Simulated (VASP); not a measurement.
# Mg3Sb2: structure and properties in VASP, part 2 of 2

How well does PBE reproduce what experiment finds for Mg3Sb2? The cell is relaxed first, and properties follow on it. The start is a cell from a database of measured crystal structures.

VASP 6.6.1; PBE; plane waves and PAW (Mg, Sb).

Still holding for the runs below: The gap is under twice the smearing width, so the edge states are partly filled and the run can't tell a small gap from a semimetal.

So far, gap on the k-mesh (eV): step 2 (full relaxation (PBE)) 0.199; step 6 (density of states (PBE)) 0.189; step 7 (vibrations at Γ (PBE)) 0.223; step 8 (volume scan with PBE, volume scale 0.94) 0.173; step 9 (volume scan with PBE, volume scale 0.96) 0.200.

The database entry behind the starting cell differs from later determinations by our own check (about 0.5 % long), so it need not match the best structure at ambient conditions.

## 10. Volume scan with PBE, volume scale 0.98

Input file INCAR:

```
SYSTEM = Mg3Sb2
PREC = Accurate
ENCUT = 400
EDIFF = 1E-06
NELM = 100
ISMEAR = 1
SIGMA = 0.2
LREAL = .FALSE.
ALGO = Normal
GGA = PE
NBANDS = 14
LORBIT = 11
LWAVE = .FALSE.
LCHARG = .FALSE.
KPAR = 4
ISIF = 2
```

Input file POSCAR:

```
Mg3Sb2
1.0
    4.5648369664      0.0000000000      0.0000000000
   -2.2824184833      3.9532647770      0.0000000000
    0.0000000000      0.0000000000      7.2257226151
Mg Sb
3 2
Direct
    0.3333333333      0.6666666667      0.6322484047
    0.6666666667      0.3333333333      0.3677515953
    0.0000000000      0.0000000000      0.0000000000
    0.3333333333      0.6666666667      0.2255590137
    0.6666666667      0.3333333333      0.7744409863
```

Input file KPOINTS:

```
Automatic mesh
0
Gamma
6 6 3
0 0 0
```

PAW data sets: Mg and Sb (PBE family, release 64).

Command:

```
> mpirun -np 4 vasp_std
```

It took 7.6 s on 4 MPI ranks of Intel Xeon Platinum 8488C (Sapphire Rapids), shared host; peak memory 0.77 GiB.

The pressure falls from 1.99 to 0.95 GPa.

The run ends at a pressure of 0.95 GPa, with forces up to 0.044 eV/Å.

## 11. Volume scan with PBE, volume scale 1

INCAR is that of step 10.

Edit POSCAR of step 10 so:

```diff
@@ -2,5 +2,5 @@
 1.0
-    4.5648369664      0.0000000000      0.0000000000
-   -2.2824184833      3.9532647770      0.0000000000
-    0.0000000000      0.0000000000      7.2257226151
+    4.5956813951      0.0000000000      0.0000000000
+   -2.2978406976      3.9799768358      0.0000000000
+    0.0000000000      0.0000000000      7.2745465462
 Mg Sb
```

KPOINTS is that of step 10.

Command:

```
> mpirun -np 4 vasp_std
```

Elapsed: 8 s, on 4 MPI ranks; peak memory 0.75 GiB; 29 s of CPU time.

The pressure falls from 0.95 to 0.02 GPa.

The run ends at a pressure of 0.02 GPa, with forces up to 0.0026 eV/Å.

## 12. Volume scan with PBE, volume scale 1.02

INCAR is that of step 11.

Edit POSCAR of step 11 so:

```diff
@@ -2,5 +2,5 @@
 1.0
-    4.5956813951      0.0000000000      0.0000000000
-   -2.2978406976      3.9799768358      0.0000000000
-    0.0000000000      0.0000000000      7.2745465462
+    4.6261172582      0.0000000000      0.0000000000
+   -2.3130586292      4.0063350664      0.0000000000
+    0.0000000000      0.0000000000      7.3227237552
 Mg Sb
```

KPOINTS is that of step 11.

Command:

```
> mpirun -np 4 vasp_std
```

Elapsed: 7.6 s, on 4 MPI ranks; peak memory 0.77 GiB; 28 s of CPU time.

The pressure falls from 0.02 to -0.83 GPa.

The run ends at a pressure of -0.83 GPa, with forces up to 0.046 eV/Å.

## 13. Volume scan with PBE, volume scale 1.04

INCAR is that of step 12.

Edit POSCAR of step 12 so:

```diff
@@ -2,5 +2,5 @@
 1.0
-    4.6261172582      0.0000000000      0.0000000000
-   -2.3130586292      4.0063350664      0.0000000000
-    0.0000000000      0.0000000000      7.3227237552
+    4.6561578224      0.0000000000      0.0000000000
+   -2.3280789113      4.0323509582      0.0000000000
+    0.0000000000      0.0000000000      7.3702752418
 Mg Sb
```

KPOINTS is that of step 12.

Command:

```
> mpirun -np 4 vasp_std
```

The job ended after 8.2 s (4 MPI ranks; peak memory 0.77 GiB).

The pressure falls from -0.83 to -1.59 GPa.

The run ends at a pressure of -1.59 GPa, with forces up to 0.088 eV/Å.

## 14. Volume scan with PBE, volume scale 1.06

A prediction first. A parabola through the 6 pressures of evenly scaled cells so far, P = 0.01 -44.6 t +94 t² GPa with t = ln(V/V₁) and V₁ the volume at scale 1, gives -2.26 GPa at t = +0.0583.

INCAR is that of step 13.

Edit POSCAR of step 13 so:

```diff
@@ -2,5 +2,5 @@
 1.0
-    4.6561578224      0.0000000000      0.0000000000
-   -2.3280789113      4.0323509582      0.0000000000
-    0.0000000000      0.0000000000      7.3702752418
+    4.6858156782      0.0000000000      0.0000000000
+   -2.3429078392      4.0580354147      0.0000000000
+    0.0000000000      0.0000000000      7.4172209358
 Mg Sb
```

KPOINTS is that of step 13.

Command:

```
> mpirun -np 4 vasp_std
```

Wall time 8 s (4 MPI ranks); peak memory 0.85 GiB.

The pressure falls from -1.59 to -2.28 GPa. The parabola predicted -2.26 GPa, +0.01 GPa off.

## 15. Comparing the runs

Times are for 4 MPI ranks of Intel Xeon Platinum 8488C (Sapphire Rapids), shared host. The runs compared:

```tsv
no.	volume scale	energy above the lowest point (meV/atom)	pressure (GPa)	time	memory (GiB)
1	0.94	14.97	3.133	7.2 s	0.76
2	0.96	6.49	1.986	7.8 s	0.76
3	0.98	1.61	0.9507	7.6 s	0.77
4	1	0	0.01532	8 s	0.75
5	1.02	1.34	-0.8294	7.6 s	0.77
6	1.04	5.35	-1.591	8.2 s	0.77
7	1.06	11.77	-2.276	8 s	0.85
```

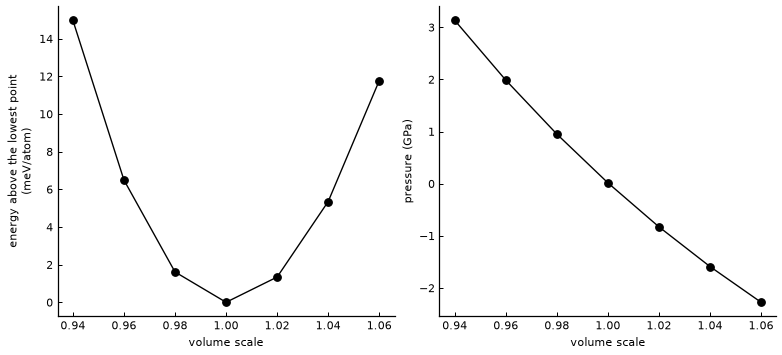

The series as plots.

## 16. Fit for PBE

This step: Birch-Murnaghan fit, PBE; plane waves and PAW (VASP 6.6.1).

This step runs nothing: it gathers the runs above.

This step gave:

```
pressure derivative of the bulk modulus : 4.027
r.m.s. error of the fit                 : 9.22e-7 eV/atom
minimum inside the sampled range        : yes
bulk modulus                            : 44.25 GPa
equilibrium volume of the fit           : 26.63 Å³/atom
```

Energy above the fitted minimum against volume:

```tsv
volume (Å³/atom)	energy above the fitted minimum (eV/atom)
25.01	0.0150
25.55	0.00649
26.08	0.00161
26.61	6.4e-7
27.14	0.00134
27.68	0.00535
28.21	0.0118
```

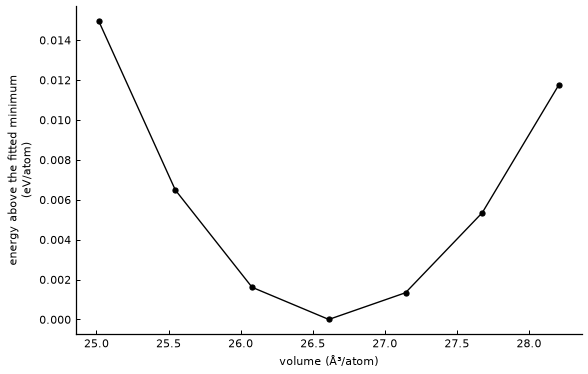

Energy above the fitted minimum against volume.

The fitted volume lies +0.06 % from the relaxed one. The atoms bear forces along the scan, since they were held; freeing them would lower the modulus.

## 17. Summary of results

```
relaxed volume                                             : 26.61 Å³/atom
relaxed conventional cell a, b, c                          : 4.596, 4.596, 7.275 Å; angles 90.0, 90.0, 120.0°
space group after relaxing, within 0.02 Å                  : P-3m1 (No. 164)
band gap                                                   : 0.199 eV, indirect (least direct gap of that run 1.01 eV)
gap among the points of the DOS mesh alone, an upper bound : 0.189 eV
highest zone-centre mode                                   : 241 cm⁻¹
bulk modulus from the fit                                  : 44.3 GPa
volume from the fit                                        : 26.6 Å³/atom
```

With PBE, Mg3Sb2 relaxes to 26.61 Å³/atom in space group P-3m1 (held by the symmetry of the run), has an indirect gap of 0.199 eV and has a bulk modulus of 44.3 GPa at fixed shape and positions, an upper bound. Against the listed cell the volume lies +1.0 % (a +0.3 %, c +0.4 %). Band structure (PBE): On this path the gap is indirect, 0.20 eV, with the valence top at Γ and the conduction bottom between L and M. The least direct gap is 1.01 eV. Vibrations at Γ (PBE): The highest mode in this list at Γ, 240.6 cm⁻¹, is mostly motion of Mg (97 % of the kinetic energy). Spin-orbit coupling is left out, and with elements this heavy it would split and shift bands near the edges, and it can change the kind of a small gap. Modes at Γ alone can't show that the crystal is stable at other wave vectors, and the LO-TO splitting is not included. No search among competing phases was made, and a listed structure need not be the one stable at ambient conditions. All values are for a static lattice at zero temperature.

Computed beside measured:

```
              quantity  measured             PBE
lattice constant a (Å)   4.56187  4.596 (+0.7 %)
lattice constant c (Å)   7.22944  7.275 (+0.6 %)
```

Measured values from pmc:6226478 (2018).

How well it matches: The lattice constant a is off by +0.7 %: fair agreement. The lattice constant c is off by +0.6 %: good agreement. The grades are ours: good and fair within 0.7 and 1.5 % for the lattice constant a and 0.8 and 2 % for the lattice constant c. Zero-point motion and thermal expansion (measured at up to 299 K) are not in the computed lattice constants. As a rule both would widen the computed cell, so the excess over experiment is if anything larger than shown.

## Rerun: a gap that belongs to the k points

The run discussed here is shown in an earlier part, not in this one.

The gap of the band run of Mg3Sb2 at PBE is read on a 6×6×3 mesh and some extra points. That only samples the bands. Where the band edges lie between the points the gap comes out too wide, and bands that touch or cross can seem to have a gap. VASP doesn't warn of that.

Below, "first run" is the band run of Mg3Sb2 at PBE. The reruns are single points on the cell at which that run ended, with a narrow smearing, on meshes that are multiples of six and so hold the zone's halves and thirds. KPOINTS_OPT then adds 5×5×5 grids round the band edges found so far. The grids follow the edges, and get three times finer whenever they enclose them. Changes from the first run's INCAR to the rerun's:

```diff
-ISMEAR = 1
+ISMEAR = 0
-SIGMA = 0.2
+SIGMA = 0.01
```

The rerun's KPOINTS:

```
Automatic mesh
0
Gamma
18 18 12
0 0 0
```

The runs side by side:

| run | k mesh | extra k points | gap (eV) | direct gap (eV) | wall time |
| --- | --- | --- | --- | --- | --- |
| first run | 6×6×3 | 144 | 0.199 | 1.007 | 29 s on 4 ranks |
| the same again | 6×6×3 | 144 | 0.199 | 1.007 | 46 s on 4 ranks |
| test | 12×12×6 | 0 | 0.077 | 1.010 | 44 s on 4 ranks |
| test | 18×18×12 | 0 | 0.091 | 1.010 | 2 min on 4 ranks |
| test | 18×18×12 | 250 | 0.077 | 1.010 | 2.7 min on 4 ranks |
| test | 18×18×12 | 250 | 0.076 | 1.010 | 3.2 min on 4 ranks |
| test | 18×18×12 | 250 | 0.075 | 1.010 | 2.5 min on 4 ranks |
| rerun | 18×18×12 | 250 | 0.075 | 1.010 | 3.1 min on 4 ranks |

The last two rows agree within 0.001 eV, so the tabulated values have converged to about that. The first run was on 4 MPI ranks of Intel Xeon Platinum 8488C (Sapphire Rapids), shared host. The later ones used another build of VASP 6.6.1, on AMD EPYC (Zen 3 and Zen 4) in virtual machines on shared hosts, so their times compare only roughly.

The gap is 0.075 eV, where the first sampling gave 0.199 eV. The valence top lies at (0, 0, 0) and the conduction bottom at (0, 0.418, 0.341), so the gap is indirect, 934 meV below the smallest direct one found. That replaces what is said above of this gap's size, kind and place. The search is local, so a pocket that none of the meshes came near could still be missed. Any other gap in this study is an upper bound in the same way, and wasn't redone in this section.

[Lines on the potential files, build, host, timing and source positions are cut from VASP's logs without a mark.]

[Logs are printed without paths, hosts, clocks, repeated set-up lines and the standing remarks that a program may print on its own settings, such as how far it seeks lower states.]

[Hosts, paths, dates, database ids (printed as entryN), source tags and the programs' standing remarks are cut or masked in the printed files.]

[A measured line is paired with the nearest computed mode of its activity, which favours agreement.]

[In band tables of VASP the shares of atoms and orbitals are scaled to a sum of 1 inside the atoms' spheres.]
